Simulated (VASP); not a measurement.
**Geometry relaxation, with input and output: MgS (part 2 of 2)**

MgS (Fm-3m, 2 atoms in the cell); Kohn-Sham DFT of a periodic cell, PBE, VASP PAW PBE potentials, recommended, no spin polarisation (VASP 6.6.1); cutoff 230 eV, 10×10×10 k-mesh, Gaussian smearing of 0.02 eV. The structure was built on a prototype by a generator; it need not be a known phase.

Geometry of the input (Å; fractional positions):
```
0.0000  2.5950  2.5950
2.5950  0.0000  2.5950
2.5950  2.5950  0.0000
Mg 0.0000  0.0000  0.0000
S  0.5000  0.5000  0.5000
```

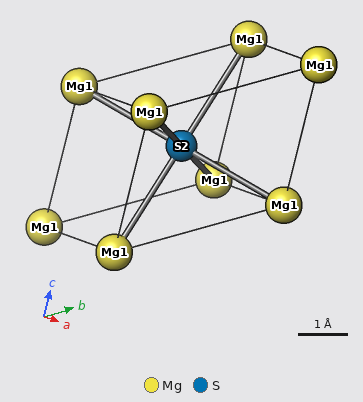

Figure 1. The geometry at step 1, counting from 0 (ball-and-stick view of the cell of the calculation, seen slightly off an axis; atoms are numbered from 1 in the order of the input).

**Parts of OUTCAR, continued**
```
 Free energy of the ion-electron system (eV)
  ---------------------------------------------------
  ext. energy  EPLUGINS =         0.00000000
  ---------------------------------------------------
  free energy    TOTEN  =        -8.48900614 eV

  energy without entropy =       -8.48900614  energy(sigma->0) =       -8.48900614

------------------------ aborting loop because EDIFF is reached ----------------------------------------

  FORCE on cell =-STRESS in cart. coord.  units (eV):
  Direction    XX          YY          ZZ          XY          YZ          ZX
  --------------------------------------------------------------------------------------
  -------------------------------------------------------------------------------------
  Total       -0.0488723     -0.0488723     -0.0488723      0.0000000      0.0000000     -0.0000000
  in kB       -2.2404294     -2.2404294     -2.2404294      0.0000000      0.0000000     -0.0000000
  external PRESSURE =      -2.2404294 kB  Pullay stress =       0.0000000 kB

 VOLUME and BASIS-vectors are now :
 -----------------------------------------------------------------------------
  energy-cutoff  :      230.00
  volume of cell :       34.95
      direct lattice vectors                 reciprocal lattice vectors
     0.000000000  2.595000000  2.595000000    -0.192678227  0.192678227  0.192678227
     2.595000000  0.000000000  2.595000000     0.192678227 -0.192678227  0.192678227
     2.595000000  2.595000000  0.000000000     0.192678227  0.192678227 -0.192678227

 POSITION                                       TOTAL-FORCE (eV/Angst)
 -----------------------------------------------------------------------------------
      0.00000      0.00000      0.00000        -0.000000     -0.000000     -0.000000
      2.59500      2.59500      2.59500         0.000000      0.000000      0.000000
 -----------------------------------------------------------------------------------
    total drift:                               -0.000000     -0.000000     -0.000000

  FREE ENERGIE OF THE ION-ELECTRON SYSTEM (eV)
  ---------------------------------------------------
  free  energy   TOTEN  =        -8.4890061425 eV

  energy  without entropy=       -8.4890061425  energy(sigma->0) =       -8.48900614

--------------------------------------- Ionic step        2  -------------------------------------------

 number of electron       8.0000007 magnetization

------------------------ aborting loop because EDIFF is reached ----------------------------------------

  FORCE on cell =-STRESS in cart. coord.  units (eV):
  Direction    XX          YY          ZZ          XY          YZ          ZX
  --------------------------------------------------------------------------------------
  -------------------------------------------------------------------------------------
  Total        0.0156068      0.0156068      0.0156068      0.0000000      0.0000000     -0.0000000
  in kB        0.7179907      0.7179907      0.7179907      0.0000000      0.0000000     -0.0000000
  external PRESSURE =       0.7179907 kB  Pullay stress =       0.0000000 kB

 VOLUME and BASIS-vectors are now :
 -----------------------------------------------------------------------------
  energy-cutoff  :      230.00
  volume of cell :       34.83
      direct lattice vectors                 reciprocal lattice vectors
    -0.000000000  2.591940846  2.591940846    -0.192905637  0.192905637  0.192905637
     2.591940846  0.000000000  2.591940846     0.192905637 -0.192905637  0.192905637
     2.591940846  2.591940846 -0.000000000     0.192905637  0.192905637 -0.192905637

 POSITION                                       TOTAL-FORCE (eV/Angst)
 -----------------------------------------------------------------------------------
      5.18388      2.59194      2.59194         0.000000     -0.000000      0.000000
      2.59194      2.59194      2.59194        -0.000000      0.000000     -0.000000
 -----------------------------------------------------------------------------------
    total drift:                               -0.000000     -0.000000     -0.000000

  FREE ENERGIE OF THE ION-ELECTRON SYSTEM (eV)
  ---------------------------------------------------
  free  energy   TOTEN  =        -8.4890656587 eV

  energy  without entropy=       -8.4890656587  energy(sigma->0) =       -8.48906566

--------------------------------------- Ionic step        3  -------------------------------------------

 number of electron       8.0000007 magnetization

 Free energy of the ion-electron system (eV)
  ---------------------------------------------------
  ext. energy  EPLUGINS =         0.00000000
  ---------------------------------------------------
  free energy    TOTEN  =        -8.48907468 eV

  energy without entropy =       -8.48907468  energy(sigma->0) =       -8.48907468

 E-fermi :   3.9451     XC(G=0):  -9.7297

 val. band max:        3.8259675288   @ k =   0.0000   0.0000   0.0000
 cond. band min:       6.6336466993   @ k =   0.5000   0.5000   0.0000
 fundamental gap:      2.8076791705
 Fermi energy:         3.9450513680

 k-point     1 :       0.0000    0.0000    0.0000
  band No.  band energies     occupation
      1      -8.9144      2.00000
      2       3.8260      2.00000
      3       3.8260      2.00000
      4       3.8260      2.00000
      5       7.6088      0.00000
      6      11.8291      0.00000
      7      11.8291      0.00000
      8      11.8291      0.00000

 k-point     2 :       0.1000    0.0000    0.0000
  band No.  band energies     occupation
      1      -8.8153      2.00000
      2       3.0954      2.00000
      3       3.7594      2.00000
      4       3.7594      2.00000
      5       8.1913      0.00000
      6      11.5586      0.00000
      7      12.0164      0.00000
      8      12.0165      0.00000

 k-point     3 :       0.2000    0.0000    0.0000
  band No.  band energies     occupation
      1      -8.5358      2.00000
      2       1.6993      2.00000
      3       3.5920      2.00000
      4       3.5920      2.00000
      5       8.8214      0.00000
      6      11.7013      0.00000
      7      11.9856      0.00000
      8      11.9856      0.00000

 k-point     4 :       0.3000    0.0000    0.0000
  band No.  band energies     occupation
      1      -8.1375      2.00000
      2       0.3348      2.00000
      3       3.4055      2.00000
      4       3.4055      2.00000
      5       8.7261      0.00000
      6      11.3950      0.00000
      7      11.3951      0.00000
      8      12.8473      0.00000

 k-point     5 :       0.4000    0.0000    0.0000
  band No.  band energies     occupation
      1      -7.7524      2.00000
      2      -0.6732      2.00000
      3       3.2719      2.00000
      4       3.2719      2.00000
      5       8.4945      0.00000
      6      10.9426      0.00000
      7      10.9426      0.00000
      8      13.8817      0.00000

 [... the levels of 18 k-points are left out ...]

 k-point    24 :       0.4000    0.3000    0.0000
  band No.  band energies     occupation
      1      -7.6093      2.00000
      2       0.1924      2.00000
      3       2.1655      2.00000
      4       2.4423      2.00000
      5       7.8122      0.00000
      6       9.0581      0.00000
      7      13.4148      0.00000
      8      14.4465      0.00000

 [... further k-points ...]

------------------------ aborting loop because EDIFF is reached ----------------------------------------

  FORCE on cell =-STRESS in cart. coord.  units (eV):
  Direction    XX          YY          ZZ          XY          YZ          ZX
  --------------------------------------------------------------------------------------
  -------------------------------------------------------------------------------------
  Total        0.0011097      0.0011097      0.0011097      0.0000000      0.0000000     -0.0000000
  in kB        0.0510060      0.0510060      0.0510060      0.0000000      0.0000000     -0.0000000
  external PRESSURE =       0.0510060 kB  Pullay stress =       0.0000000 kB

 VOLUME and BASIS-vectors are now :
 -----------------------------------------------------------------------------
  energy-cutoff  :      230.00
  volume of cell :       34.86
      direct lattice vectors                 reciprocal lattice vectors
    -0.000000000  2.592681296  2.592681296    -0.192850545  0.192850545  0.192850545
     2.592681296  0.000000000  2.592681296     0.192850545 -0.192850545  0.192850545
     2.592681296  2.592681296 -0.000000000     0.192850545  0.192850545 -0.192850545

 POSITION                                       TOTAL-FORCE (eV/Angst)
 -----------------------------------------------------------------------------------
     -0.00000      0.00000      0.00000         0.000000     -0.000000      0.000000
      2.59268      2.59268      2.59268        -0.000000      0.000000     -0.000000
 -----------------------------------------------------------------------------------
    total drift:                               -0.000000     -0.000000     -0.000000

  FREE ENERGIE OF THE ION-ELECTRON SYSTEM (eV)
  ---------------------------------------------------
  free  energy   TOTEN  =        -8.4890746785 eV

  energy  without entropy=       -8.4890746785  energy(sigma->0) =       -8.48907468

 reached required accuracy - stopping structural energy minimisation
```

**CONTCAR**
```
MgS
   1.00000000000000
    -0.0000000000000000    2.5926812964707135    2.5926812964707135
     2.5926812964707135    0.0000000000000000    2.5926812964707135
     2.5926812964707135    2.5926812964707135   -0.0000000000000000
  Mg              S
     1     1
Direct
     0.0000000000000000    0.0000000000000000    0.0000000000000000
     0.5000000000000000    0.5000000000000000    0.5000000000000000

  0.00000000E+00  0.00000000E+00  0.00000000E+00
  0.00000000E+00  0.00000000E+00  0.00000000E+00
```

**Trajectory as extended XYZ (Å, eV, eV/Å), 3 frames, from step=0 to step=2**
```
2
Lattice="0.0000 2.5950 2.5950 2.5950 0.0000 2.5950 2.5950 2.5950 0.0000" Properties=species:S:1:pos:R:3:forces:R:3 step=0 energy=-8.48901
Mg    0.0000    0.0000    0.0000    0.0000   0.0000   0.0000
S     2.5950    2.5950    2.5950    0.0000   0.0000   0.0000
2
Lattice="-0.0000 2.5919 2.5919 2.5919 0.0000 2.5919 2.5919 2.5919 -0.0000" Properties=species:S:1:pos:R:3:forces:R:3 step=1 energy=-8.48907
Mg    5.1839    2.5919    2.5919    0.0000   0.0000   0.0000
S     2.5919    2.5919    2.5919    0.0000   0.0000   0.0000
2
Lattice="-0.0000 2.5927 2.5927 2.5927 0.0000 2.5927 2.5927 2.5927 -0.0000" Properties=species:S:1:pos:R:3:forces:R:3 step=2 energy=-8.48907
Mg    0.0000    0.0000    0.0000    0.0000   0.0000   0.0000
S     2.5927    2.5927    2.5927    0.0000   0.0000   0.0000
```

**Summary**

```json
{"quantity": "outcome", "value": "converged"}
{"quantity": "space group (tolerance 0.01 Å)", "value": "Fm-3m (225)"}
{"quantity": "electrons treated", "value": "8"}
{"quantity": "free energy", "value": "−8.4891 eV"}
{"quantity": "Fermi energy", "value": "3.945 eV"}
{"quantity": "gap on the k-point mesh", "value": "2.81 eV"}
{"quantity": "pressure", "value": "0.01 GPa"}
{"quantity": "final volume", "value": "34.86 Å³"}
{"quantity": "largest force (length of the vector) at the end", "value": "under 0.001 eV/Å"}
{"quantity": "final cell", "value": "a = 3.667 Å, b = 3.667 Å, c = 3.667 Å, α = 60.00°, β = 60.00°, γ = 60.00°"}
{"quantity": "hardware", "value": "1 thread of Intel Xeon (Sapphire Rapids), 64 GiB of memory available, shared host"}
{"quantity": "wall time", "value": "9.7 s (CPU time 5.7 s; the host was busy)"}
{"quantity": "peak memory", "value": "0.11 GiB"}
```

Follow-up:

There is a fault in the input of the VASP run above. ENCUT = 230 eV lies below the default cutoff (ENMAX) of the S potential. An incomplete basis shows most in the stress, where it acts as a false pressure (Pulay stress), and so also in a relaxed cell. The usual choice for stresses is about 1.3 times the largest ENMAX.

So the calculation was run again with this line in the INCAR, and nothing else changed:

```
ENCUT = 340
```

|  | first run | second run |
| --- | --- | --- |
| relaxed volume per atom (Å³) | 17.43 | 17.81 |
| relaxed length of the first cell vector (Å) | 3.667 | 3.693 |
| gap on the k mesh (eV) | 2.81 | 2.75 |

With the change the relaxed volume per atom grows by 0.38 Å³ (2.2 %) and the gap falls by 0.06 eV. As far as this setting goes, the second run's values are the better ones. The other settings and the input cell are as before, and weren't tested.

Both runs used VASP 6.6.1, the later one in a build with local bug fixes that don't change this comparison. The second took 9.1 s on one core of an Intel Xeon 6975P-C, on a shared host.

Launch command:

```sh
cat potpaw_PBE.64/Mg/POTCAR potpaw_PBE.64/S/POTCAR > POTCAR
mpirun -np 1 vasp_std > vasp.out
```
